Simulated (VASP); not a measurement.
Geometry relaxation of SiC₃ (part 3 of 3)

Continued. System: SiC₃ (4 atoms in the cell). Method: Kohn-Sham DFT of a periodic cell, PBEsol, VASP PAW PBE potentials, recommended, no spin polarisation (VASP 6.6.1); cutoff 200 eV, 10×10×10 k-mesh, Gaussian smearing of 0.02 eV. 

Geometry of the input (Å; fractional positions):
```
0.0000  -2.0180  -2.0180
-2.0180  0.0000  -2.0180
2.0180  2.0180  -4.0360
C  0.8750  0.8750  0.3750
C  0.3750  0.3750  0.8750
C  0.7500  0.7500  0.7500
Si 0.2500  0.2500  0.2500
```

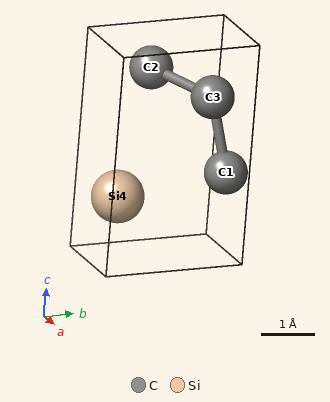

**Figure 1.** The geometry at step 7, counting from 0 (ball-and-stick view of the cell of the calculation, seen slightly off an axis; atoms are numbered from 1 in the order of the input).

Parts of OUTCAR, continued
```
  FORCE on cell =-STRESS in cart. coord.  units (eV):
  Direction    XX          YY          ZZ          XY          YZ          ZX
  --------------------------------------------------------------------------------------
  -------------------------------------------------------------------------------------
  Total       -0.0013607     -0.0013607     -0.0013607      0.0114417     -0.0114417     -0.0114417
  in kB       -0.0768089     -0.0768089     -0.0768089      0.6458637     -0.6458637     -0.6458637
  external PRESSURE =      -0.0768089 kB  Pullay stress =       0.0000000 kB

 VOLUME and BASIS-vectors are now :
 -----------------------------------------------------------------------------
  energy-cutoff  :      200.00
  volume of cell :       28.38
      direct lattice vectors                 reciprocal lattice vectors
    -0.000000000 -1.910468890 -1.910468890     0.131612708 -0.391819003 -0.131612708
    -1.910468890 -0.000000000 -1.910468890    -0.391819003  0.131612708 -0.131612708
     1.955322917  1.955322917 -3.865791807     0.128593586  0.128593586 -0.128593586

 POSITION                                       TOTAL-FORCE (eV/Angst)
 -----------------------------------------------------------------------------------
     -0.84864     -0.84864     -4.88277         0.001548      0.001548     -0.001548
      0.92708      0.92708     -4.74801        -0.008909     -0.008909      0.008909
      0.01623      0.01623     -5.74764         0.005473      0.005473     -0.005473
      0.00625      0.00625     -1.91672         0.001888      0.001888     -0.001888
 -----------------------------------------------------------------------------------
    total drift:                                0.000179      0.000179     -0.000160

  FREE ENERGIE OF THE ION-ELECTRON SYSTEM (eV)
  ---------------------------------------------------
  free  energy   TOTEN  =       -34.0377115074 eV

  energy  without entropy=      -34.0377115074  energy(sigma->0) =      -34.03771151

--------------------------------------- Ionic step       14  -------------------------------------------

 number of electron      16.0000000 magnetization

------------------------ aborting loop because EDIFF is reached ----------------------------------------

  FORCE on cell =-STRESS in cart. coord.  units (eV):
  Direction    XX          YY          ZZ          XY          YZ          ZX
  --------------------------------------------------------------------------------------
  -------------------------------------------------------------------------------------
  Total        0.0013848      0.0013848      0.0013848     -0.0029233      0.0029233      0.0029233
  in kB        0.0781802      0.0781802      0.0781802     -0.1650325      0.1650325      0.1650325
  external PRESSURE =       0.0781802 kB  Pullay stress =       0.0000000 kB

 VOLUME and BASIS-vectors are now :
 -----------------------------------------------------------------------------
  energy-cutoff  :      200.00
  volume of cell :       28.38
      direct lattice vectors                 reciprocal lattice vectors
    -0.000000000 -1.910256718 -1.910256718     0.131636660 -0.391853188 -0.131636660
    -1.910256718 -0.000000000 -1.910256718    -0.391853188  0.131636660 -0.131636660
     1.955670178  1.955670178 -3.865926896     0.128579868  0.128579868 -0.128579868

 POSITION                                       TOTAL-FORCE (eV/Angst)
 -----------------------------------------------------------------------------------
     -0.84818     -0.84818     -4.88259        -0.001197     -0.001197      0.001197
      0.92718      0.92718     -4.74770         0.008813      0.008813     -0.008813
      0.01678      0.01678     -5.74755        -0.003984     -0.003984      0.003984
      0.00639      0.00639     -1.91665        -0.003631     -0.003631      0.003631
 -----------------------------------------------------------------------------------
    total drift:                                0.000221      0.000221     -0.000207

  FREE ENERGIE OF THE ION-ELECTRON SYSTEM (eV)
  ---------------------------------------------------
  free  energy   TOTEN  =       -34.0377135619 eV

  energy  without entropy=      -34.0377135619  energy(sigma->0) =      -34.03771356

--------------------------------------- Ionic step       15  -------------------------------------------

 number of electron      16.0000000 magnetization

 Free energy of the ion-electron system (eV)
  ---------------------------------------------------
  ext. energy  EPLUGINS =         0.00000000
  ---------------------------------------------------
  free energy    TOTEN  =       -34.03771578 eV

  energy without entropy =      -34.03771578  energy(sigma->0) =      -34.03771578

 E-fermi :  11.3261     XC(G=0): -12.8258

 val. band max:       11.2308015319   @ k =   0.0000   0.0000   0.0000
 cond. band min:      12.3350624426   @ k =   0.5000   0.5000   0.0000
 fundamental gap:      1.1042609107
 Fermi energy:        11.3260587020

 k-point     1 :       0.0000    0.0000    0.0000
  band No.  band energies     occupation
      1      -9.2323      2.00000
      2      -3.8221      2.00000
      3      -1.5670      2.00000
      4       7.7916      2.00000
      5       7.7916      2.00000
      6      10.1811      2.00000
      7      11.2308      2.00000
      8      11.2308      2.00000
      9      15.9514      0.00000
     10      16.2175      0.00000
     11      16.3042      0.00000
     12      16.3042      0.00000

 k-point     2 :       0.1000    0.0000    0.0000
  band No.  band energies     occupation
      1      -9.0077      2.00000
      2      -3.6760      2.00000
      3      -1.2889      2.00000
      4       6.6802      2.00000
      5       7.4510      2.00000
      6       9.8163      2.00000
      7      10.3902      2.00000
      8      10.8621      2.00000
      9      16.0553      0.00000
     10      16.3073      0.00000
     11      17.0074      0.00000
     12      17.1189      0.00000

 k-point     3 :       0.2000    0.0000    0.0000
  band No.  band energies     occupation
      1      -8.3417      2.00000
      2      -3.2346      2.00000
      3      -0.5305      2.00000
      4       4.4274      2.00000
      5       6.6924      2.00000
      6       7.9957      2.00000
      7       9.4705      2.00000
      8      10.1030      2.00000
      9      15.4511      0.00000
     10      16.2736      0.00000
     11      18.5174      0.00000
     12      18.7630      0.00000

 k-point     4 :       0.3000    0.0000    0.0000
  band No.  band energies     occupation
      1      -7.2627      2.00000
      2      -2.5398      2.00000
      3       0.4053      2.00000
      4       2.3000      2.00000
      5       5.6433      2.00000
      6       5.9541      2.00000
      7       8.2752      2.00000
      8       9.3700      2.00000
      9      14.8904      0.00000
     10      15.8532      0.00000
     11      18.6837      0.00000
     12      20.1666      0.00000

 k-point     5 :       0.4000    0.0000    0.0000
  band No.  band energies     occupation
      1      -5.8486      2.00000
      2      -2.1818      2.00000
      3      -0.1021      2.00000
      4       2.4576      2.00000
      5       3.6392      2.00000
      6       5.4094      2.00000
      7       6.7013      2.00000
      8       8.8414      2.00000
      9      14.5488      0.00000
     10      15.3616      0.00000
     11      17.8601      0.00000
     12      20.9797      0.00000

 [... the levels of 18 k-points are left out ...]

 k-point    24 :       0.4000    0.3000    0.0000
  band No.  band energies     occupation
      1      -6.2822      2.00000
      2      -2.6128      2.00000
      3       0.3839      2.00000
      4       2.5377      2.00000
      5       4.1890      2.00000
      6       4.7933      2.00000
      7       8.3627      2.00000
      8       9.1443      2.00000
      9      14.2743      0.00000
     10      15.6827      0.00000
     11      17.8957      0.00000
     12      18.9919      0.00000

 [... further k-points ...]

------------------------ aborting loop because EDIFF is reached ----------------------------------------

  FORCE on cell =-STRESS in cart. coord.  units (eV):
  Direction    XX          YY          ZZ          XY          YZ          ZX
  --------------------------------------------------------------------------------------
  -------------------------------------------------------------------------------------
  Total        0.0002719      0.0002719      0.0002719      0.0023281     -0.0023281     -0.0023281
  in kB        0.0153497      0.0153497      0.0153497      0.1314236     -0.1314236     -0.1314236
  external PRESSURE =       0.0153497 kB  Pullay stress =       0.0000000 kB

 VOLUME and BASIS-vectors are now :
 -----------------------------------------------------------------------------
  energy-cutoff  :      200.00
  volume of cell :       28.38
      direct lattice vectors                 reciprocal lattice vectors
    -0.000000000 -1.910344237 -1.910344237     0.131626780 -0.391839086 -0.131626780
    -1.910344237 -0.000000000 -1.910344237    -0.391839086  0.131626780 -0.131626780
     1.955526936  1.955526936 -3.865871173     0.128585526  0.128585526 -0.128585526

 POSITION                                       TOTAL-FORCE (eV/Angst)
 -----------------------------------------------------------------------------------
     -0.84837     -0.84837     -4.88267         0.000020      0.000020     -0.000020
      0.92714      0.92714     -4.74783         0.001431      0.001431     -0.001431
      0.01655      0.01655     -5.74759        -0.000161     -0.000161      0.000161
      0.00634      0.00634     -1.91668        -0.001289     -0.001289      0.001289
 -----------------------------------------------------------------------------------
    total drift:                                0.000226      0.000226     -0.000210

  FREE ENERGIE OF THE ION-ELECTRON SYSTEM (eV)
  ---------------------------------------------------
  free  energy   TOTEN  =       -34.0377157802 eV

  energy  without entropy=      -34.0377157802  energy(sigma->0) =      -34.03771578

 reached required accuracy - stopping structural energy minimisation
```

CONTCAR
```
SiC3
   1.00000000000000
    -0.0000000000000000   -1.9103442371848351   -1.9103442371848351
    -1.9103442371848351   -0.0000000000000000   -1.9103442371848351
     1.9555269360846743    1.9555269360846743   -3.8658711732695092
  C               Si
     3     1
Direct
     0.8634451576862023    0.8634451576862023    0.4096645269413932
     0.3836881834457391    0.3836881834457391    0.8489354496627826
     0.7522289478692408    0.7522289478692408    0.7433131563922779
     0.2506377109988178    0.2506377109988178    0.2480868670035463

  0.00000000E+00  0.00000000E+00  0.00000000E+00
  0.00000000E+00  0.00000000E+00  0.00000000E+00
  0.00000000E+00  0.00000000E+00  0.00000000E+00
  0.00000000E+00  0.00000000E+00  0.00000000E+00
```

Trajectory as extended XYZ (Å, eV, eV/Å), 15 frames, from step=0 to step=14
```
4
Lattice="0.0000 -2.0180 -2.0180 -2.0180 0.0000 -2.0180 2.0180 2.0180 -4.0360" Properties=species:S:1:pos:R:3:forces:R:3 step=0 energy=-32.62804
C    -1.0090   -1.0090   -5.0450    2.5986   2.5986  -2.5986
C     1.0090    1.0090   -5.0450   -3.0651  -3.0651   3.0651
C     0.0000    0.0000   -6.0540   -0.4336  -0.4336   0.4336
Si    0.0000    0.0000   -2.0180    0.9001   0.9001  -0.9001
4
Lattice="-0.0000 -1.8122 -1.8122 -1.8122 -0.0000 -1.8122 1.8313 1.8313 -3.6435" Properties=species:S:1:pos:R:3:forces:R:3 step=1 energy=-31.88895
C    -0.7855   -0.7855   -4.6511   -1.5915  -1.5915   1.5915
C     0.7890    0.7890   -4.4134    4.6192   4.6192  -4.6192
C    -0.0046   -0.0046   -5.4320    1.3471   1.3471  -1.3471
Si    0.0441    0.0441   -1.8563   -4.3748  -4.3748   4.3748
4
Lattice="-0.0000 -1.9197 -1.9197 -1.9197 -0.0000 -1.9197 1.9289 1.9289 -3.8486" Properties=species:S:1:pos:R:3:forces:R:3 step=2 energy=-33.87668
C    -0.9058   -0.9058   -4.8533    1.8782   1.8782  -1.8782
C     0.9082    0.9082   -4.7476   -0.0809  -0.0809   0.0809
C    -0.0016   -0.0016   -5.7576   -0.5247  -0.5247   0.5247
Si    0.0198    0.0198   -1.9395   -1.2727  -1.2727   1.2727
4
Lattice="-0.0000 -1.9152 -1.9152 -1.9152 -0.0000 -1.9152 1.9247 1.9247 -3.8399" Properties=species:S:1:pos:R:3:forces:R:3 step=3 energy=-33.88123
C    -0.9008   -0.9008   -4.8448    1.8024   1.8024  -1.8024
C     0.9032    0.9032   -4.7335    0.0973   0.0973  -0.0973
C    -0.0017   -0.0017   -5.7439   -0.5068  -0.5068   0.5068
Si    0.0208    0.0208   -1.9360   -1.3928  -1.3928   1.3928
4
Lattice="-0.0000 -1.9214 -1.9214 -1.9214 -0.0000 -1.9214 1.9090 1.9090 -3.8304" Properties=species:S:1:pos:R:3:forces:R:3 step=4 energy=-33.39738
C    -0.8170   -0.8170   -4.9472   -4.7408  -4.7408   4.7408
C     0.8709    0.8709   -4.7136   -0.0458  -0.0458   0.0458
C    -0.0429   -0.0429   -5.7212    2.3159   2.3159  -2.3159
Si   -0.0388   -0.0388   -1.8826    2.4708   2.4708  -2.4708
4
Lattice="-0.0000 -1.9173 -1.9173 -1.9173 -0.0000 -1.9173 1.9194 1.9194 -3.8367" Properties=species:S:1:pos:R:3:forces:R:3 step=5 energy=-34.01822
C    -0.8723   -0.8723   -4.8796   -0.0040  -0.0040   0.0040
C     0.8922    0.8922   -4.7268    0.0707   0.0707  -0.0707
C    -0.0158   -0.0158   -5.7362    0.1030   0.1030  -0.1030
Si    0.0006    0.0006   -1.9179   -0.1697  -0.1697   0.1697
4
Lattice="-0.0000 -1.9128 -1.9128 -1.9128 -0.0000 -1.9128 1.9825 1.9825 -3.8954" Properties=species:S:1:pos:R:3:forces:R:3 step=6 energy=-34.02214
C    -0.8379   -0.8379   -4.9006   -0.0374  -0.0374   0.0374
C     0.9493    0.9493   -4.7750    0.0247   0.0247  -0.0247
C     0.0372    0.0372   -5.7758   -0.2067  -0.2067   0.2067
Si    0.0081    0.0081   -1.9210    0.2194   0.2194  -0.2194
4
Lattice="-0.0000 -1.9149 -1.9149 -1.9149 -0.0000 -1.9149 1.9528 1.9528 -3.8677" Properties=species:S:1:pos:R:3:forces:R:3 step=7 energy=-34.03634
C    -0.8541   -0.8541   -4.8907   -0.0096  -0.0096   0.0096
C     0.9224    0.9224   -4.7523    0.0480   0.0480  -0.0480
C     0.0123    0.0123   -5.7571   -0.0744  -0.0744   0.0744
Si    0.0045    0.0045   -1.9195    0.0360   0.0360  -0.0360
4
Lattice="-0.0000 -1.9067 -1.9067 -1.9067 -0.0000 -1.9067 1.9589 1.9589 -3.8656" Properties=species:S:1:pos:R:3:forces:R:3 step=8 energy=-34.03652
C    -0.8444   -0.8444   -4.8755    0.0748   0.0748  -0.0748
C     0.9326    0.9326   -4.7459   -0.0625  -0.0625   0.0625
C     0.0208    0.0208   -5.7407    0.0597   0.0597  -0.0597
Si    0.0087    0.0087   -1.9153   -0.0719  -0.0719   0.0719
4
Lattice="-0.0000 -1.9106 -1.9106 -1.9106 -0.0000 -1.9106 1.9560 1.9560 -3.8666" Properties=species:S:1:pos:R:3:forces:R:3 step=9 energy=-34.03766
C    -0.8491   -0.8491   -4.8828    0.0339   0.0339  -0.0339
C     0.9277    0.9277   -4.7490   -0.0094  -0.0094   0.0094
C     0.0167    0.0167   -5.7486   -0.0046  -0.0046   0.0046
Si    0.0067    0.0067   -1.9173   -0.0198  -0.0198   0.0198
4
Lattice="-0.0000 -1.9107 -1.9107 -1.9107 -0.0000 -1.9107 1.9559 1.9559 -3.8666" Properties=species:S:1:pos:R:3:forces:R:3 step=10 energy=-34.03766
C    -0.8492   -0.8492   -4.8830    0.0330   0.0330  -0.0330
C     0.9276    0.9276   -4.7490   -0.0083  -0.0083   0.0083
C     0.0166    0.0166   -5.7487   -0.0060  -0.0060   0.0060
Si    0.0066    0.0066   -1.9174   -0.0187  -0.0187   0.0187
4
Lattice="-0.0000 -1.9103 -1.9103 -1.9103 -0.0000 -1.9103 1.9548 1.9548 -3.8651" Properties=species:S:1:pos:R:3:forces:R:3 step=11 energy=-34.03768
C    -0.8482   -0.8482   -4.8826   -0.0256  -0.0256   0.0256
C     0.9266    0.9266   -4.7472   -0.0094  -0.0094   0.0094
C     0.0159    0.0159   -5.7467    0.0154   0.0154  -0.0154
Si    0.0059    0.0059   -1.9162    0.0196   0.0196  -0.0196
4
Lattice="-0.0000 -1.9105 -1.9105 -1.9105 -0.0000 -1.9105 1.9553 1.9553 -3.8658" Properties=species:S:1:pos:R:3:forces:R:3 step=12 energy=-34.03771
C    -0.8486   -0.8486   -4.8828    0.0015   0.0015  -0.0015
C     0.9271    0.9271   -4.7480   -0.0089  -0.0089   0.0089
C     0.0162    0.0162   -5.7476    0.0055   0.0055  -0.0055
Si    0.0063    0.0063   -1.9167    0.0019   0.0019  -0.0019
4
Lattice="-0.0000 -1.9103 -1.9103 -1.9103 -0.0000 -1.9103 1.9557 1.9557 -3.8659" Properties=species:S:1:pos:R:3:forces:R:3 step=13 energy=-34.03771
C    -0.8482   -0.8482   -4.8826   -0.0012  -0.0012   0.0012
C     0.9272    0.9272   -4.7477    0.0088   0.0088  -0.0088
C     0.0168    0.0168   -5.7476   -0.0040  -0.0040   0.0040
Si    0.0064    0.0064   -1.9167   -0.0036  -0.0036   0.0036
4
Lattice="-0.0000 -1.9103 -1.9103 -1.9103 -0.0000 -1.9103 1.9555 1.9555 -3.8659" Properties=species:S:1:pos:R:3:forces:R:3 step=14 energy=-34.03772
C    -0.8484   -0.8484   -4.8827    0.0000   0.0000   0.0000
C     0.9271    0.9271   -4.7478    0.0014   0.0014  -0.0014
C     0.0166    0.0166   -5.7476   -0.0002  -0.0002   0.0002
Si    0.0063    0.0063   -1.9167   -0.0013  -0.0013   0.0013
```

Results in brief

```json
{"quantity": "outcome", "value": "converged"}
{"quantity": "space group (tolerance 0.01 Å)", "value": "R3m (160)"}
{"quantity": "electrons treated", "value": "16"}
{"quantity": "free energy", "value": "−34.0377 eV"}
{"quantity": "Fermi energy", "value": "11.326 eV"}
{"quantity": "gap on the k-point mesh", "value": "1.10 eV"}
{"quantity": "pressure", "value": "0.00 GPa"}
{"quantity": "final volume", "value": "28.38 Å³"}
{"quantity": "largest force (length of the vector) at the end", "value": "0.002 eV/Å"}
{"quantity": "final cell", "value": "a = 2.702 Å, b = 2.702 Å, c = 4.753 Å, α = 73.49°, β = 73.49°, γ = 60.00°"}
{"quantity": "hardware", "value": "1 thread of Intel Xeon @ 2.50GHz (Skylake/Cascade Lake), 64 GiB of memory available, shared host"}
{"quantity": "wall time", "value": "86 s"}
{"quantity": "peak memory", "value": "0.12 GiB"}
```

The volume changed by more than 5 % on the plane waves of the start, so the result carries a basis error; a second relaxation from the end is advised.

Follow-up:

A setting needs another look in the VASP run above. ENCUT = 200 eV lies below the default cutoff (ENMAX) of the C potential. An incomplete basis shows most in the stress, where it acts as a false pressure (Pulay stress), and so also in a relaxed cell. The usual choice for stresses is about 1.3 times the largest ENMAX.

So the calculation was run again with this line in the INCAR, and nothing else changed:

```
ENCUT = 520
```

|  | first run | second run |
| --- | --- | --- |
| relaxed volume per atom (Å³) | 7.10 | 8.05 |
| relaxed length of the first cell vector (Å) | 2.702 | 2.820 |
| relaxed length of the third cell vector (Å) | 4.753 | 4.952 |
| gap on the k mesh (eV) | 1.10 | 1.31 |

With the change the relaxed volume per atom grows by 0.95 Å³ (13 %) and the gap rises by 0.21 eV. As far as this setting goes, the second run's values are the better ones. The other settings and the input cell are as before, and weren't tested.

Both runs used VASP 6.6.1, the later one in a build with local bug fixes that don't change this comparison. The second took 120 s on one core of an Intel Xeon 6975P-C, on a shared host.

The calculation was launched with:

```sh
cat potpaw_PBE.64/C/POTCAR potpaw_PBE.64/Si/POTCAR > POTCAR
mpirun -np 1 vasp_std > vasp.out
```
